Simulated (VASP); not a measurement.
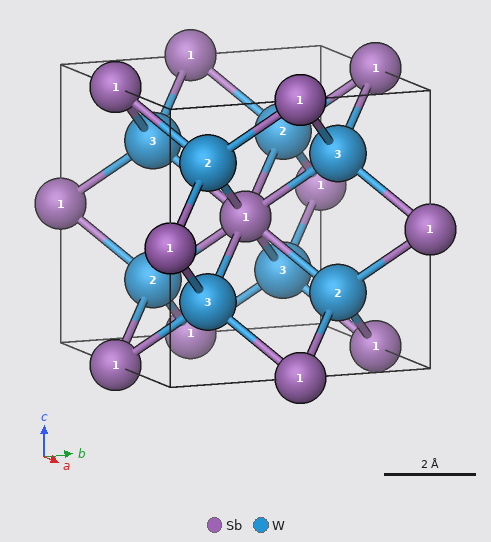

Figure 1. The structure as given in the input (ball-and-stick view of the cell 4 times as large as that of the calculation, set on its symmetry axes, seen slightly off an axis; atoms are numbered from 1 in the order of the input). Near neighbours in the crystal (not all of them lie inside the picture): Sb has 8 W at 2.71 Å; W has 4 Sb at 2.71 Å.

**SbW2: geometry relaxation (part 1 of 3)**

System: SbW2 (Fm-3m, 3 atoms in the cell).
Method: Kohn-Sham DFT of a periodic cell, PBE, VASP PAW PBE potentials, recommended, no spin polarisation (VASP 6.6.1).

The structure was built on a prototype by a generator; it need not be a known phase. It belongs to a series of runs on one base structure; here: pressure_gpa = 30.

## OSZICAR
```
N       E                     dE             d eps       ncg     rms          rms(c)
DAV:   1     0.373506707601E+03    0.37351E+03   -0.20451E+04   832   0.186E+03
DAV:   2    -0.105831311811E+02   -0.38409E+03   -0.37770E+03   896   0.516E+02
DAV:   3    -0.261459807053E+02   -0.15563E+02   -0.14648E+02   996   0.968E+01
DAV:   4    -0.266689733609E+02   -0.52299E+00   -0.50927E+00  1120   0.165E+01
DAV:   5    -0.266807459850E+02   -0.11773E-01   -0.11749E-01  1012   0.184E+00    0.208E+01
DAV:   6    -0.256886917547E+02    0.99205E+00   -0.36142E+00   968   0.135E+01    0.728E+00
DAV:   7    -0.256144061990E+02    0.74286E-01   -0.28341E-01  1024   0.382E+00    0.214E+00
DAV:   8    -0.256005447907E+02    0.13861E-01   -0.30174E-02   848   0.115E+00    0.197E-01
DAV:   9    -0.256003010631E+02    0.24373E-03   -0.18783E-03   956   0.263E-01    0.686E-02
DAV:  10    -0.256002870812E+02    0.13982E-04   -0.15117E-04   880   0.101E-01    0.312E-02
DAV:  11    -0.256002893814E+02   -0.23002E-05   -0.11430E-05  1104   0.243E-02    0.125E-02
DAV:  12    -0.256002860478E+02    0.33337E-05   -0.20503E-06   884   0.141E-02    0.825E-04
DAV:  13    -0.256002859599E+02    0.87887E-07   -0.53904E-08   508   0.202E-03
   1 F= -.14083640E+02 E0= -.14065833E+02  d E =-.140836E+02
       N       E                     dE             d eps       ncg     rms          rms(c)
DAV:   1    -0.103552073578E+03   -0.77952E+02   -0.21090E+03   800   0.471E+02    0.205E+02
DAV:   2    -0.225869209433E+02    0.80965E+02   -0.20402E+02   808   0.190E+02    0.399E+01
DAV:   3    -0.705686495208E+01    0.15530E+02   -0.41599E+01   820   0.721E+01    0.409E+01
DAV:   4    -0.648611148332E+01    0.57075E+00   -0.30734E+00   820   0.172E+01    0.209E+01
DAV:   5    -0.577685971595E+01    0.70925E+00   -0.32507E+00   816   0.201E+01    0.285E+00
DAV:   6    -0.576799799271E+01    0.88617E-02   -0.18136E-01   816   0.484E+00    0.130E+00
DAV:   7    -0.576728242696E+01    0.71557E-03   -0.18329E-02   872   0.114E+00    0.142E-01
DAV:   8    -0.576726581649E+01    0.16610E-04   -0.63485E-04   876   0.231E-01    0.690E-02
DAV:   9    -0.576727290140E+01   -0.70849E-05   -0.62290E-05   868   0.960E-02    0.906E-02
DAV:  10    -0.576727200730E+01    0.89410E-06   -0.11483E-05   824   0.298E-02    0.123E-02
DAV:  11    -0.576727177167E+01    0.23563E-06   -0.52872E-07   732   0.747E-03    0.797E-03
DAV:  12    -0.576727161134E+01    0.16033E-06   -0.39946E-08   428   0.227E-03    0.128E-03
DAV:  13    -0.576727162549E+01   -0.14146E-07   -0.68770E-09   416   0.995E-04
   2 F= 0.49546125E+00 E0= 0.50582610E+00  d E =0.145791E+02
       N       E                     dE             d eps       ncg     rms          rms(c)
DAV:   1    -0.100384882454E+03   -0.94618E+02   -0.22038E+03   800   0.672E+02    0.539E+01
DAV:   2    -0.289420572740E+02    0.71443E+02   -0.28469E+02   808   0.143E+02    0.526E+01
DAV:   3    -0.261133167436E+02    0.28287E+01   -0.15295E+01   916   0.308E+01    0.278E+01
DAV:   4    -0.251660407611E+02    0.94728E+00   -0.39023E+00   896   0.126E+01    0.854E+00
DAV:   5    -0.252007011338E+02   -0.34660E-01   -0.38780E-01   940   0.451E+00    0.202E+00
DAV:   6    -0.252044168192E+02   -0.37157E-02   -0.43081E-02   844   0.125E+00    0.107E+00
DAV:   7    -0.252085277536E+02   -0.41109E-02   -0.70416E-03   920   0.675E-01    0.183E-01
DAV:   8    -0.252085256235E+02    0.21301E-05   -0.32373E-04   872   0.162E-01    0.451E-02
DAV:   9    -0.252085233088E+02    0.23147E-05   -0.41786E-05   892   0.448E-02    0.100E-02
DAV:  10    -0.252085240337E+02   -0.72494E-06   -0.21033E-06  1004   0.109E-02    0.334E-03
DAV:  11    -0.252085236647E+02    0.36908E-06   -0.31320E-07   676   0.492E-03    0.132E-03
DAV:  12    -0.252085237303E+02   -0.65654E-07   -0.33118E-08   432   0.148E-03
   3 F= -.14819614E+02 E0= -.14804638E+02  d E =-.735973E+00
       N       E                     dE             d eps       ncg     rms          rms(c)
DAV:   1    -0.251508609282E+02    0.57663E-01   -0.19011E+00   840   0.162E+01    0.320E+00
DAV:   2    -0.250836654553E+02    0.67195E-01   -0.19763E-01   824   0.412E+00    0.589E-01
DAV:   3    -0.250762557463E+02    0.74097E-02   -0.33099E-02   932   0.150E+00    0.520E-01
DAV:   4    -0.250759880437E+02    0.26770E-03   -0.73333E-03   884   0.503E-01    0.126E-01
DAV:   5    -0.250757299953E+02    0.25805E-03   -0.73840E-04   872   0.229E-01    0.547E-02
DAV:   6    -0.250757004895E+02    0.29506E-04   -0.12961E-04  1012   0.660E-02    0.176E-02
DAV:   7    -0.250756935960E+02    0.68936E-05   -0.49695E-05   904   0.472E-02    0.982E-03
DAV:   8    -0.250756939744E+02   -0.37846E-06   -0.12756E-06   916   0.879E-03    0.470E-03
DAV:   9    -0.250756938230E+02    0.15139E-06   -0.68463E-08   452   0.209E-03    0.792E-04
DAV:  10    -0.250756938266E+02   -0.35598E-08   -0.47564E-08   424   0.173E-03
   4 F= -.14847814E+02 E0= -.14833133E+02  d E =-.764173E+00
       N       E                     dE             d eps       ncg     rms          rms(c)
DAV:   1    -0.250073273870E+02    0.68366E-01   -0.89647E-01   836   0.112E+01    0.221E+00
DAV:   2    -0.249757899436E+02    0.31537E-01   -0.92232E-02   824   0.282E+00    0.411E-01
DAV:   3    -0.249722837525E+02    0.35062E-02   -0.15677E-02   928   0.103E+00    0.357E-01
DAV:   4    -0.249721740281E+02    0.10972E-03   -0.34520E-03   876   0.347E-01    0.908E-02
DAV:   5    -0.249720496896E+02    0.12434E-03   -0.36169E-04   856   0.161E-01    0.374E-02
DAV:   6    -0.249720376737E+02    0.12016E-04   -0.58938E-05  1008   0.448E-02    0.133E-02
DAV:   7    -0.249720346106E+02    0.30631E-05   -0.23241E-05   900   0.327E-02    0.670E-03
DAV:   8    -0.249720348170E+02   -0.20638E-06   -0.57954E-07   812   0.602E-03    0.325E-03
DAV:   9    -0.249720347161E+02    0.10086E-06   -0.36651E-08   412   0.176E-03    0.472E-04
DAV:  10    -0.249720347162E+02   -0.60936E-10   -0.20272E-08   412   0.120E-03
   5 F= -.14853395E+02 E0= -.14838888E+02  d E =-.769755E+00
```

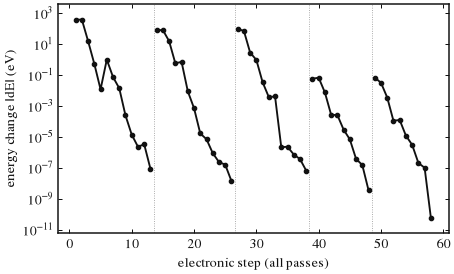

Figure 2. Convergence of the self-consistent field: energy change |dE| against the electronic step. Each stretch between dotted lines is the SCF of one geometry step of a relaxation. The 5 ionic steps take 10 to 13 electronic steps each. The density is held fixed in the first few steps, and dE rises again when its update begins.

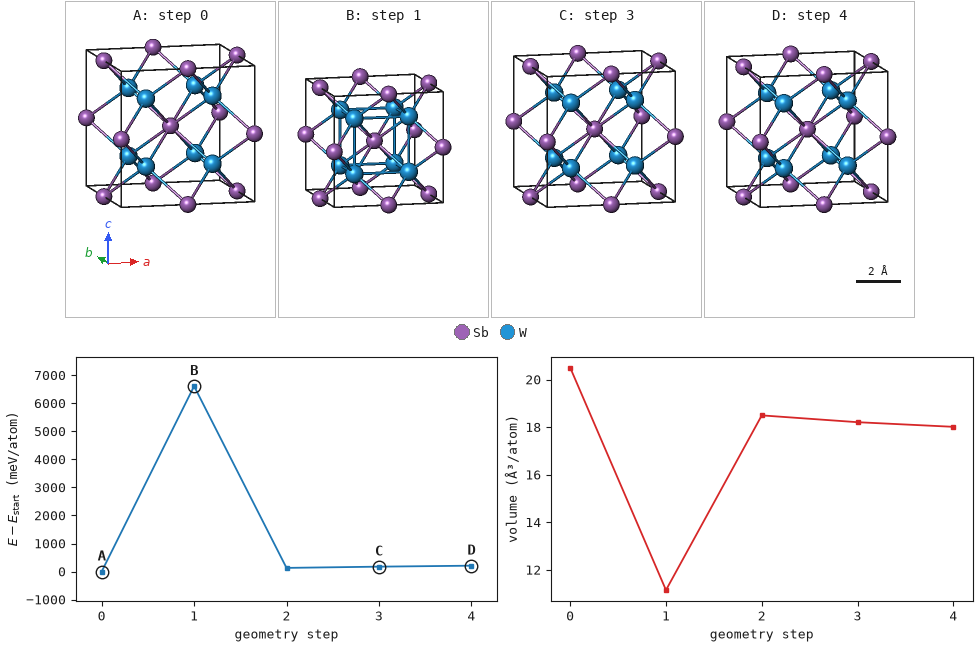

Figure 3. Frames of the relaxation (ball-and-stick view of the cell 4 times as large as that of the calculation, set on its symmetry axes, seen slightly off an axis) above the curves, on which the letters mark them (steps are counted from 0).

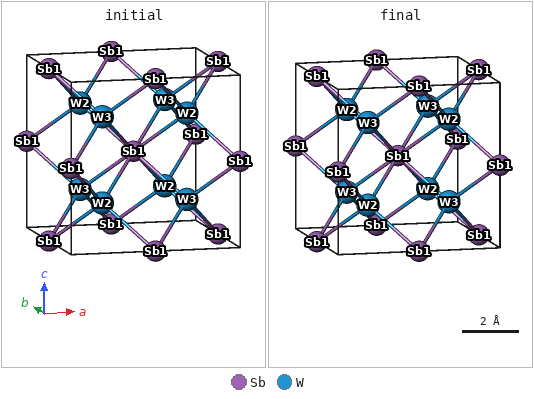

Figure 4. Before (left) and after (right) the relaxation, at one scale (ball-and-stick view of the cell 4 times as large as that of the calculation, set on its symmetry axes, seen slightly off an axis). No atom moves by more than 0.005 Å relative to the cell. The volume changes by −12.1 %, with a = b = c 6.266 → 6.001 Å (−4.2 %). Distances before and after: Sb1–W2 2.713 → 2.599 Å. The space group stays Fm-3m (No. 225). The energy rises by 209 meV per atom in 4 geometry steps. (Atoms are counted from 1 in the order of the input.)

## Parts of OUTCAR
```
SYSTEM = SbW2
   EDIFF = 1E-7
   EDIFFG = -0.02
   ENCUT = 600
   GGA = PE
   IBRION = 2
   ISIF = 3
   ISMEAR = -1
   LASPH = .TRUE.
   LREAL = .FALSE.
   NELM = 60
   NSW = 60
   PREC = Accurate
   PSTRESS = 300

 ion  position               nearest neighbor table
   1  0.500  0.500  0.500-   2 2.71   2 2.71   2 2.71   3 2.71   3 2.71   3 2.71   3 2.71   2 2.71

   2  0.250  0.250  0.250-   1 2.71   1 2.71   1 2.71   1 2.71   3 3.13   3 3.13   3 3.13   3 3.13
                             3 3.13   3 3.13
   3  0.750  0.750  0.750-   1 2.71   1 2.71   1 2.71   1 2.71   2 3.13   2 3.13   2 3.13   2 3.13
                             2 3.13   2 3.13

  LATTYP: Found a face centered cubic cell.
 ALAT       =     6.2660200000

  Lattice vectors:

 A1 = (   0.0000000000,   3.1330100000,   3.1330100000)
 A2 = (   3.1330100000,   0.0000000000,   3.1330100000)
 A3 = (   3.1330100000,   3.1330100000,   0.0000000000)

Analysis of symmetry for initial positions (statically):
=====================================================================
 Subroutine PRICEL returns:
 Original cell was already a primitive cell.

 Routine SETGRP: Setting up the symmetry group for a
 face centered cubic supercell.

 Subroutine GETGRP returns: Found 48 space group operations
 (whereof 48 operations were pure point group operations)
 out of a pool of 48 trial point group operations.

The static configuration has the point symmetry O_h .

Analysis of symmetry for dynamics (positions and initial velocities):
=====================================================================
 Subroutine PRICEL returns:
 Original cell was already a primitive cell.

 Routine SETGRP: Setting up the symmetry group for a
 face centered cubic supercell.

 Subroutine GETGRP returns: Found 48 space group operations
 (whereof 48 operations were pure point group operations)
 out of a pool of 48 trial point group operations.

The dynamic configuration has the point symmetry O_h .

 Subroutine INISYM returns: Found 48 space group operations
 (whereof 48 operations are pure point group operations),
 and found     1 'primitive' translations

----------------------------------------------------------------------------------------

                                     Primitive cell

  volume of cell :      61.5057

  direct lattice vectors                    reciprocal lattice vectors
     0.000000000  3.133010000  3.133010000    -0.159590937  0.159590937  0.159590937
     3.133010000  0.000000000  3.133010000     0.159590937 -0.159590937  0.159590937
     3.133010000  3.133010000  0.000000000     0.159590937  0.159590937 -0.159590937

  length of vectors
     4.430745233  4.430745233  4.430745233     0.276419610  0.276419610  0.276419610

  position of ions in fractional coordinates (direct lattice)
     0.500000000  0.500000000  0.500000000
     0.250000000  0.250000000  0.250000000
     0.750000000  0.750000000  0.750000000

  ion indices of the primitive-cell ions
   primitive index   ion index
                 1           1
                 2           2
                 3           3

----------------------------------------------------------------------------------------

 KPOINTS: k-points

Automatic generation of k-mesh.
 Grid dimensions read from file:
 generate k-points for:    7    7    7

 Generating k-lattice:

  Cartesian coordinates                     Fractional coordinates (reciprocal lattice)
    -0.022798705  0.022798705  0.022798705     0.142857143  0.000000000  0.000000000
     0.022798705 -0.022798705  0.022798705     0.000000000  0.142857143  0.000000000
     0.022798705  0.022798705 -0.022798705     0.000000000  0.000000000  0.142857143

  Length of vectors
     0.039488516  0.039488516  0.039488516

  Shift w.r.t. Gamma in fractional coordinates (k-lattice)
     0.000000000  0.000000000  0.000000000

 Subroutine IBZKPT returns following result:
 ===========================================

 Found     20 irreducible k-points:

 Following reciprocal coordinates:
            Coordinates               Weight
  0.000000  0.000000  0.000000      1.000000
  0.142857  0.000000  0.000000      8.000000
  0.285714  0.000000  0.000000      8.000000
  0.428571  0.000000  0.000000      8.000000
  0.142857  0.142857  0.000000      6.000000
  0.285714  0.142857  0.000000     24.000000
  0.428571  0.142857  0.000000     24.000000
 -0.428571  0.142857  0.000000     24.000000
 -0.285714  0.142857  0.000000     24.000000
 -0.142857  0.142857  0.000000     12.000000
  0.285714  0.285714  0.000000      6.000000
  0.428571  0.285714  0.000000     24.000000
 -0.428571  0.285714  0.000000     24.000000
 -0.285714  0.285714  0.000000     12.000000
  0.428571  0.428571  0.000000      6.000000
 -0.428571  0.428571  0.000000     12.000000
  0.428571  0.285714  0.142857     24.000000
 -0.428571  0.285714  0.142857     48.000000
 -0.428571  0.428571  0.142857     24.000000
 -0.285714  0.428571  0.142857     24.000000
```

Time and hardware: the PBE cell relaxation behind this (3 atoms in its input) took 66 s of wall time on one MPI rank of Intel Xeon 6975P-C (Granite Rapids). Launch command: `mpirun -np 1 vasp_std > vasp.out`. The host was shared, so the time is rough.

Follow-up:

There is a warning in the output of the VASP run above:

```
Your highest band is occupied at some k-points! Unless you are
performing a calculation for an insulator or semiconductor, without
unoccupied bands, you have included TOO FEW BANDS!! Please increase
the parameter NBANDS in file INCAR to ensure that the highest band
is unoccupied at all k-points. It is always recommended to include
a few unoccupied bands to accelerate the convergence of
molecular-dynamics runs (even for insulators or semiconductors),
since the presence of unoccupied bands improves wavefunction
prediction and helps to suppress 'band-crossings'.
```

With 20 bands the highest one wasn't always empty. A run without an empty band can't tell whether further states should be occupied, and if they should, its results are off.

So the calculation was run again with this line in the INCAR, and nothing else changed:

```
NBANDS = 28
```

The warning no longer appears.

|  | first run | second run |
| --- | --- | --- |
| energy per atom, σ → 0 (eV) | -8.3192 | -8.3192 |

Here the values hardly move, which could only be known by checking.

Both runs used VASP 6.6.1, the later one in a build with local bug fixes. The second took 117 s on one core of an Intel Xeon 6975P-C, on a shared host.
